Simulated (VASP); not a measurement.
**GeSiO$_{4}$: geometry relaxation (part 3 of 4)**

The same run, continued: GeSiO$_{4}$ (6 atoms in the cell); Kohn-Sham DFT of a periodic cell, LDA, VASP PAW LDA potentials, recommended, no spin polarisation (VASP 6.6.1); cutoff 300 eV, 6×4×4 k-mesh, Gaussian smearing of 0.02 eV. 

Geometry of the input (Å; fractional positions):
```
0.0000  0.0000  2.7901
4.2799  0.0000  0.0000
0.0000  4.2799  0.0000
Si 0.5000  0.5000  0.5000
Ge 0.0000  0.0000  0.0000
O  0.0000  0.6942  0.6942
O  0.5000  0.8058  0.1942
O  0.0000  0.3058  0.3058
O  0.5000  0.1942  0.8058
```

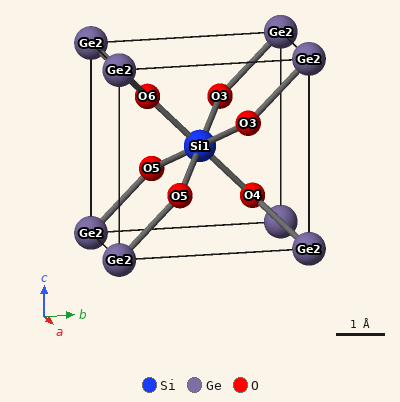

Figure 1. The geometry at step 5, counting from 0 (ball-and-stick view of the cell of the calculation, seen slightly off an axis; atoms are numbered from 1 in the order of the input).

Parts of OUTCAR, continued
```
 -----------------------------------------------------------------------------------
    total drift:                                0.000000      0.000000      0.000000

  FREE ENERGIE OF THE ION-ELECTRON SYSTEM (eV)
  ---------------------------------------------------
  free  energy   TOTEN  =       -49.4703789328 eV

  energy  without entropy=      -49.4703789328  energy(sigma->0) =      -49.47037893

[... ionic steps 4 to 12 ...]

--------------------------------------- Ionic step       13  -------------------------------------------

 number of electron      41.9999937 magnetization

------------------------ aborting loop because EDIFF is reached ----------------------------------------

  FORCE on cell =-STRESS in cart. coord.  units (eV):
  Direction    XX          YY          ZZ          XY          YZ          ZX
  --------------------------------------------------------------------------------------
  -------------------------------------------------------------------------------------
  Total        0.0726752      0.0726752      0.0546612     -0.0064699      0.0000000      0.0000000
  in kB        2.5745258      2.5745258      1.9363769     -0.2291984      0.0000000      0.0000000
  external PRESSURE =       2.3618095 kB  Pullay stress =       0.0000000 kB

 VOLUME and BASIS-vectors are now :
 -----------------------------------------------------------------------------
  energy-cutoff  :      300.00
  volume of cell :       45.23
      direct lattice vectors                 reciprocal lattice vectors
     0.000000000  0.000000000  2.694619355     0.000000000  0.000000000  0.371109930
     4.096868771  0.008826799  0.000000000     0.244089986 -0.000525898  0.000000000
     0.008826799  4.096868771  0.000000000    -0.000525898  0.244089986  0.000000000

 POSITION                                       TOTAL-FORCE (eV/Angst)
 -----------------------------------------------------------------------------------
      2.05285      2.05285      1.34731        -0.000000     -0.000000      0.000000
      4.09687      0.00883      2.69462        -0.000000     -0.000000      0.000000
      2.82959      2.82959      2.69462         0.005069      0.005069      0.000000
      3.25268      0.85302      1.34731        -0.006411      0.006411      0.000000
      1.27610      1.27610      0.00000        -0.005069     -0.005069     -0.000000
      0.85302      3.25268      1.34731         0.006411     -0.006411      0.000000
 -----------------------------------------------------------------------------------
    total drift:                                0.000000     -0.000000      0.000000

  FREE ENERGIE OF THE ION-ELECTRON SYSTEM (eV)
  ---------------------------------------------------
  free  energy   TOTEN  =       -49.7127154064 eV

  energy  without entropy=      -49.7127154064  energy(sigma->0) =      -49.71271541

--------------------------------------- Ionic step       14  -------------------------------------------

 number of electron      41.9999940 magnetization

------------------------ aborting loop because EDIFF is reached ----------------------------------------

  FORCE on cell =-STRESS in cart. coord.  units (eV):
  Direction    XX          YY          ZZ          XY          YZ          ZX
  --------------------------------------------------------------------------------------
  -------------------------------------------------------------------------------------
  Total       -0.0970101     -0.0970101     -0.1309617      0.0096437      0.0000000      0.0000000
  in kB       -3.4335016     -3.4335016     -4.6351577      0.3413229      0.0000000      0.0000000
  external PRESSURE =      -3.8340536 kB  Pullay stress =       0.0000000 kB

 VOLUME and BASIS-vectors are now :
 -----------------------------------------------------------------------------
  energy-cutoff  :      300.00
  volume of cell :       45.27
      direct lattice vectors                 reciprocal lattice vectors
     0.000000000  0.000000000  2.695308971     0.000000000  0.000000000  0.371014979
     4.098187646  0.008632881  0.000000000     0.244011384 -0.000514013  0.000000000
     0.008632881  4.098187646  0.000000000    -0.000514013  0.244011384  0.000000000

 POSITION                                       TOTAL-FORCE (eV/Angst)
 -----------------------------------------------------------------------------------
      2.05341      2.05341      1.34765         0.000000      0.000000      0.000000
      0.00000      0.00000      0.00000         0.000000      0.000000      0.000000
      2.83061      2.83061      0.00000        -0.008395     -0.008395     -0.000000
      3.25339      0.85343      1.34765         0.009022     -0.009022      0.000000
      1.27621      1.27621      0.00000         0.008395      0.008395     -0.000000
      0.85343      3.25339      1.34765        -0.009022      0.009022      0.000000
 -----------------------------------------------------------------------------------
    total drift:                                0.000000      0.000000      0.000000

  FREE ENERGIE OF THE ION-ELECTRON SYSTEM (eV)
  ---------------------------------------------------
  free  energy   TOTEN  =       -49.7127083661 eV

  energy  without entropy=      -49.7127083661  energy(sigma->0) =      -49.71270837

--------------------------------------- Ionic step       15  -------------------------------------------

 number of electron      41.9999939 magnetization

 Free energy of the ion-electron system (eV)
  ---------------------------------------------------
  ext. energy  EPLUGINS =         0.00000000
  ---------------------------------------------------
  free energy    TOTEN  =       -49.71273378 eV

  energy without entropy =      -49.71273378  energy(sigma->0) =      -49.71273378

 E-fermi :   8.5754     XC(G=0): -13.4381

 val. band max:        8.4349076984   @ k =   0.0000   0.0000   0.0000
 cond. band min:      13.4566063301   @ k =   0.0000   0.0000   0.0000
 fundamental gap:      5.0216986317
 Fermi energy:         8.5754207525

 k-point     1 :       0.0000    0.0000    0.0000
  band No.  band energies     occupation
      1     -16.2142      2.00000
      2     -15.7423      2.00000
      3     -15.7097      2.00000
      4     -15.5528      2.00000
      5     -15.5416      2.00000
      6     -14.4996      2.00000
      7     -10.6985      2.00000
      8     -10.2749      2.00000
      9      -9.4226      2.00000
     10      -3.1173      2.00000
     11       1.4386      2.00000
     12       1.9224      2.00000
     13       2.0435      2.00000
     14       2.5018      2.00000
     15       3.8884      2.00000
     16       5.1078      2.00000
     17       5.8803      2.00000
     18       5.9308      2.00000
     19       7.3988      2.00000
     20       7.4883      2.00000
     21       8.4349      2.00000
     22      13.4566      0.00000
     23      15.2977      0.00000
     24      16.3713      0.00000
     25      16.6351      0.00000

 k-point     2 :       0.1667    0.0000    0.0000
  band No.  band energies     occupation
      1     -16.1060      2.00000
      2     -15.9012      2.00000
      3     -15.6751      2.00000
      4     -15.5705      2.00000
      5     -15.5465      2.00000
      6     -14.1403      2.00000
      7     -10.2864      2.00000
      8     -10.0917      2.00000
      9      -9.5030      2.00000
     10      -3.0965      2.00000
     11       1.8166      2.00000
     12       1.8267      2.00000
     13       2.3149      2.00000
     14       2.3832      2.00000
     15       3.0238      2.00000
     16       4.0339      2.00000
     17       4.4309      2.00000
     18       4.9462      2.00000
     19       7.2539      2.00000
     20       7.3115      2.00000
     21       8.0203      2.00000
     22      14.4846      0.00000
     23      16.8584      0.00000
     24      17.8817      0.00000
     25      18.2533      0.00000

 k-point     3 :       0.3333    0.0000    0.0000
  band No.  band energies     occupation
      1     -16.1782      2.00000
      2     -15.9406      2.00000
      3     -15.6273      2.00000
      4     -15.5828      2.00000
      5     -15.5339      2.00000
      6     -13.0724      2.00000
      7     -10.1039      2.00000
      8      -9.6959      2.00000
      9      -9.4247      2.00000
     10      -2.8685      2.00000
     11       0.6206      2.00000
     12       1.4286      2.00000
     13       2.1389      2.00000
     14       2.2706      2.00000
     15       2.8557      2.00000
     16       3.2277      2.00000
     17       3.4067      2.00000
     18       3.6449      2.00000
     19       6.5001      2.00000
     20       6.5459      2.00000
     21       6.7671      2.00000
     22      15.4475      0.00000
     23      18.8646      0.00000
     24      19.4250      0.00000
     25      20.4950      0.00000

 k-point     4 :       0.5000    0.0000    0.0000
  band No.  band energies     occupation
      1     -16.3016      2.00000
      2     -15.8822      2.00000
      3     -15.6551      2.00000
      4     -15.5276      2.00000
      5     -15.5225      2.00000
      6     -11.5811      2.00000
      7     -11.4261      2.00000
      8      -9.4753      2.00000
      9      -8.9460      2.00000
     10      -1.7777      2.00000
     11      -1.5291      2.00000
     12       1.1453      2.00000
     13       1.4942      2.00000
     14       1.9392      2.00000
     15       2.6389      2.00000
     16       3.6656      2.00000
     17       3.8850      2.00000
     18       4.7595      2.00000
     19       5.3113      2.00000
     20       5.7246      2.00000
     21       5.9582      2.00000
     22      15.9339      0.00000
     23      18.8436      0.00000
     24      19.9476      0.00000
     25      21.4819      0.00000

 k-point     5 :       0.0000    0.2500    0.0000
  band No.  band energies     occupation
      1     -16.2232      2.00000
      2     -15.7425      2.00000
      3     -15.7105      2.00000
      4     -15.5501      2.00000
      5     -15.5418      2.00000
      6     -14.1409      2.00000
      7     -11.6081      2.00000
      8     -10.2558      2.00000
      9      -9.0918      2.00000
     10      -2.6550      2.00000
     11       0.4967      2.00000
     12       2.0770      2.00000
     13       2.7960      2.00000
     14       2.8396      2.00000
     15       4.6354      2.00000
     16       4.6756      2.00000
     17       5.4528      2.00000
     18       6.2401      2.00000
     19       6.3661      2.00000
     20       7.4315      2.00000
     21       7.9729      2.00000
     22      14.3153      0.00000
     23      15.8329      0.00000
     24      16.7545      0.00000
     25      16.8319      0.00000

 [... the levels of 18 k-points are left out ...]

 k-point    24 :       0.5000    0.5000    0.2500
  band No.  band energies     occupation
      1     -16.3197      2.00000
      2     -15.8881      2.00000
      3     -15.6589      2.00000
      4     -15.5220      2.00000
      5     -15.5168      2.00000
      6     -11.1507      2.00000
      7     -11.1062      2.00000
      8      -9.6871      2.00000
      9      -9.3453      2.00000
     10      -2.6232      2.00000
     11      -2.3064      2.00000
     12       0.1517      2.00000
     13       0.3467      2.00000
     14       2.1360      2.00000
     15       2.3094      2.00000
     16       4.8183      2.00000
     17       5.3148      2.00000
     18       6.0913      2.00000
     19       6.4913      2.00000
     20       6.6549      2.00000
     21       6.7814      2.00000
     22      14.9828      0.00000
     23      16.6778      0.00000
     24      19.2110      0.00000
     25      20.0787      0.00000

 [... further k-points ...]

------------------------ aborting loop because EDIFF is reached ----------------------------------------

  FORCE on cell =-STRESS in cart. coord.  units (eV):
  Direction    XX          YY          ZZ          XY          YZ          ZX
  --------------------------------------------------------------------------------------
  -------------------------------------------------------------------------------------
  Total        0.0065452      0.0065452     -0.0214990      0.0034424      0.0000000      0.0000000
  in kB        0.2317599      0.2317599     -0.7612603      0.1218943      0.0000000      0.0000000
  external PRESSURE =      -0.0992468 kB  Pullay stress =       0.0000000 kB

 VOLUME and BASIS-vectors are now :
 -----------------------------------------------------------------------------
  energy-cutoff  :      300.00
  volume of cell :       45.25
      direct lattice vectors                 reciprocal lattice vectors
     0.000000000  0.000000000  2.694963737     0.000000000  0.000000000  0.371062507
     4.097527394  0.008729960  0.000000000     0.244050727 -0.000519961  0.000000000
     0.008729960  4.097527394  0.000000000    -0.000519961  0.244050727  0.000000000

 POSITION                                       TOTAL-FORCE (eV/Angst)
 -----------------------------------------------------------------------------------
      2.05313      2.05313      1.34748        -0.000000     -0.000000     -0.000000
      0.00000      0.00000      2.69496        -0.000000     -0.000000     -0.000000
      2.83010      2.83010      2.69496        -0.001637     -0.001637     -0.000000
      3.25303      0.85322      1.34748         0.001376     -0.001376     -0.000000
      1.27615      1.27615      0.00000         0.001637      0.001637      0.000000
      0.85322      3.25303      1.34748        -0.001376      0.001376      0.000000
 -----------------------------------------------------------------------------------
    total drift:                                0.000000     -0.000000      0.000000

  FREE ENERGIE OF THE ION-ELECTRON SYSTEM (eV)
  ---------------------------------------------------
  free  energy   TOTEN  =       -49.7127337765 eV

  energy  without entropy=      -49.7127337765  energy(sigma->0) =      -49.71273378

 reached required accuracy - stopping structural energy minimisation
```

CONTCAR
```
SiGeO4
   1.00000000000000
     0.0000000000000000    0.0000000000000000    2.6949637365964456
     4.0975273936366854    0.0087299597597611    0.0000000000000000
     0.0087299597597611    4.0975273936366854    0.0000000000000000
  Si              Ge              O
     1     1     4
Direct
     0.5000000000000000    0.5000000000000000    0.5000000000000000
     1.0000000000000000    0.0000000000000000    0.0000000000000000
     1.0000000000000000    0.6892172099052384    0.6892172099052385
     0.5000000000000000    0.7934616659996339    0.2065383340003662
     0.0000000000000000    0.3107827900947616    0.3107827900947616
     0.5000000000000000    0.2065383340003662    0.7934616659996339

  0.00000000E+00  0.00000000E+00  0.00000000E+00
  0.00000000E+00  0.00000000E+00  0.00000000E+00
  0.00000000E+00  0.00000000E+00  0.00000000E+00
  0.00000000E+00  0.00000000E+00  0.00000000E+00
  0.00000000E+00  0.00000000E+00  0.00000000E+00
  0.00000000E+00  0.00000000E+00  0.00000000E+00
```

Trajectory as extended XYZ (Å, eV, eV/Å), 15 frames, from step=0 to step=14
```
6
Lattice="0.0000 0.0000 2.7901 4.2799 0.0000 0.0000 0.0000 4.2799 0.0000" Properties=species:S:1:pos:R:3:forces:R:3 step=0 energy=-48.23762
Si    2.1400    2.1400    1.3951    0.0000   0.0000   0.0000
Ge    0.0000    0.0000    0.0000    0.0000   0.0000   0.0000
O     2.9712    2.9712    0.0000   -1.6620  -1.6620   0.0000
O     3.4486    0.8313    1.3951   -1.8430   1.8430   0.0000
O     1.3087    1.3087    0.0000    1.6620   1.6620   0.0000
O     0.8313    3.4486    1.3951    1.8430  -1.8430   0.0000
6
Lattice="0.0000 0.0000 2.3688 3.6240 0.0278 0.0000 0.0278 3.6240 0.0000" Properties=species:S:1:pos:R:3:forces:R:3 step=1 energy=-35.06588
Si    1.8259    1.8259    1.1844    0.0000   0.0000   0.0000
Ge    0.0000    0.0000    0.0000    0.0000   0.0000   0.0000
O     2.4668    2.4668    0.0000    9.3702   9.3702   0.0000
O     2.8508    0.8010    1.1844    3.2712  -3.2712   0.0000
O     1.1850    1.1850    0.0000   -9.3702  -9.3702   0.0000
O     0.8010    2.8508    1.1844   -3.2712   3.2712   0.0000
6
Lattice="0.0000 0.0000 2.6889 4.1223 0.0067 0.0000 0.0067 4.1223 0.0000" Properties=species:S:1:pos:R:3:forces:R:3 step=2 energy=-49.47038
Si    2.0645    2.0645    1.3445    0.0000   0.0000   0.0000
Ge    0.0000    0.0000    0.0000    0.0000   0.0000   0.0000
O     2.8580    2.8580    0.0000   -1.1383  -1.1383   0.0000
O     3.3148    0.8142    1.3445   -2.3772   2.3772   0.0000
O     1.2710    1.2710    0.0000    1.1383   1.1383   0.0000
O     0.8142    3.3148    1.3445    2.3772  -2.3772   0.0000
6
Lattice="0.0000 0.0000 2.6772 4.1041 0.0075 0.0000 0.0075 4.1041 0.0000" Properties=species:S:1:pos:R:3:forces:R:3 step=3 energy=-49.49754
Si    2.0558    2.0558    1.3386    0.0000   0.0000   0.0000
Ge    0.0000    0.0000    0.0000    0.0000   0.0000   0.0000
O     2.8437    2.8437    0.0000   -0.9711  -0.9711   0.0000
O     3.2978    0.8138    1.3386   -2.3447   2.3447   0.0000
O     1.2678    1.2678    0.0000    0.9711   0.9711   0.0000
O     0.8138    3.2978    1.3386    2.3447  -2.3447   0.0000
6
Lattice="0.0000 0.0000 2.6723 4.0965 0.0078 0.0000 0.0078 4.0965 0.0000" Properties=species:S:1:pos:R:3:forces:R:3 step=4 energy=-49.49960
Si    2.0521    2.0521    1.3362    0.0000   0.0000   0.0000
Ge    0.0000    0.0000    0.0000    0.0000   0.0000   0.0000
O     2.8377    2.8377    0.0000   -0.8990  -0.8990   0.0000
O     3.2907    0.8135    1.3362   -2.3298   2.3298   0.0000
O     1.2665    1.2665    0.0000    0.8990   0.8990   0.0000
O     0.8135    3.2907    1.3362    2.3298  -2.3298   0.0000
6
Lattice="0.0000 0.0000 2.7033 4.0636 0.0224 0.0000 0.0224 4.0636 0.0000" Properties=species:S:1:pos:R:3:forces:R:3 step=5 energy=-48.84858
Si    2.0430    2.0430    1.3516    0.0000   0.0000   0.0000
Ge    0.0224    4.0636    0.0000    0.0000   0.0000   0.0000
O     2.7785    2.7785    2.7033    2.9129   2.9129   0.0000
O     3.1615    0.9245    1.3516    4.5866  -4.5866   0.0000
O     1.3075    1.3075    0.0000   -2.9129  -2.9129   0.0000
O     0.9245    3.1615    1.3516   -4.5866   4.5866   0.0000
6
Lattice="0.0000 0.0000 2.6826 4.0855 0.0126 0.0000 0.0126 4.0855 0.0000" Properties=species:S:1:pos:R:3:forces:R:3 step=6 energy=-49.69592
Si    2.0491    2.0491    1.3413    0.0000   0.0000   0.0000
Ge    4.0855    0.0126    0.0000    0.0000   0.0000   0.0000
O     2.8181    2.8181    0.0000    0.3606   0.3606   0.0000
O     3.2483    0.8499    1.3413   -0.1848   0.1848   0.0000
O     1.2801    1.2801    0.0000   -0.3606  -0.3606   0.0000
O     0.8499    3.2483    1.3413    0.1848  -0.1848   0.0000
6
Lattice="0.0000 0.0000 2.7209 4.1281 0.0050 0.0000 0.0050 4.1281 0.0000" Properties=species:S:1:pos:R:3:forces:R:3 step=7 energy=-49.65302
Si    2.0665    2.0665    1.3605    0.0000   0.0000   0.0000
Ge    0.0000    0.0000    0.0000    0.0000   0.0000   0.0000
O     2.8556    2.8556    0.0000   -0.4283  -0.4283   0.0000
O     3.2749    0.8581    1.3605    0.0858  -0.0858   0.0000
O     1.2775    1.2775    0.0000    0.4283   0.4283   0.0000
O     0.8581    3.2749    1.3605   -0.0858   0.0858   0.0000
6
Lattice="0.0000 0.0000 2.6957 4.1000 0.0100 0.0000 0.0100 4.1000 0.0000" Properties=species:S:1:pos:R:3:forces:R:3 step=8 energy=-49.71196
Si    2.0550    2.0550    1.3478    0.0000   0.0000   0.0000
Ge    4.1000    0.0100    0.0000    0.0000   0.0000   0.0000
O     2.8309    2.8309    0.0000    0.0732   0.0732   0.0000
O     3.2573    0.8528    1.3478   -0.0827   0.0827   0.0000
O     1.2791    1.2791    0.0000   -0.0732  -0.0732   0.0000
O     0.8528    3.2573    1.3478    0.0827  -0.0827   0.0000
6
Lattice="0.0000 0.0000 2.6952 4.0995 0.0101 0.0000 0.0101 4.0995 0.0000" Properties=species:S:1:pos:R:3:forces:R:3 step=9 energy=-49.71195
Si    2.0548    2.0548    1.3476    0.0000   0.0000   0.0000
Ge    0.0000    0.0000    0.0000    0.0000   0.0000   0.0000
O     2.8305    2.8305    0.0000    0.0832   0.0832   0.0000
O     3.2570    0.8527    1.3476   -0.0861   0.0861   0.0000
O     1.2792    1.2792    0.0000   -0.0832  -0.0832   0.0000
O     0.8527    3.2570    1.3476    0.0861  -0.0861   0.0000
```

(Continued in part 4 of 4.)

The LDA cell relaxation behind this (6 atoms in its input) took 60 s on 2 MPI ranks of AMD EPYC 7R13 (Zen 3). Command: `mpirun -np 2 vasp_std > vasp.out`. The host was shared, so the time is rough.

Checking the settings:

There is a fault in the input of the VASP run above. ENCUT = 300 eV lies below the default cutoff (ENMAX) of the O potential. An incomplete basis shows most in the stress, where it acts as a false pressure (Pulay stress), and so also in a relaxed cell. The usual choice for stresses is about 1.3 times the largest ENMAX.

So the calculation was run again with this line in the INCAR, all else as before:

```
ENCUT = 520
```

|  | first run | second run |
| --- | --- | --- |
| relaxed volume per atom (Å³) | 7.54 | 8.43 |
| relaxed length of the first cell vector (Å) | 2.695 | 2.770 |
| relaxed length of the second cell vector (Å) | 4.098 | 4.272 |
| relaxed length of the third cell vector (Å) | 4.098 | 4.272 |
| gap on the k mesh (eV) | 5.02 | 3.34 |

With the change the gap falls by 1.68 eV and the relaxed volume per atom grows by 0.89 Å³ (12 %). As far as this setting goes, the second run's values are the better ones. The other settings and the input cell are as before, and weren't tested.

Both runs used VASP 6.6.1, the later one in a build with local bug fixes that don't change this comparison. The second took 72 s on one core of an Intel Xeon 6975P-C, on a shared host.
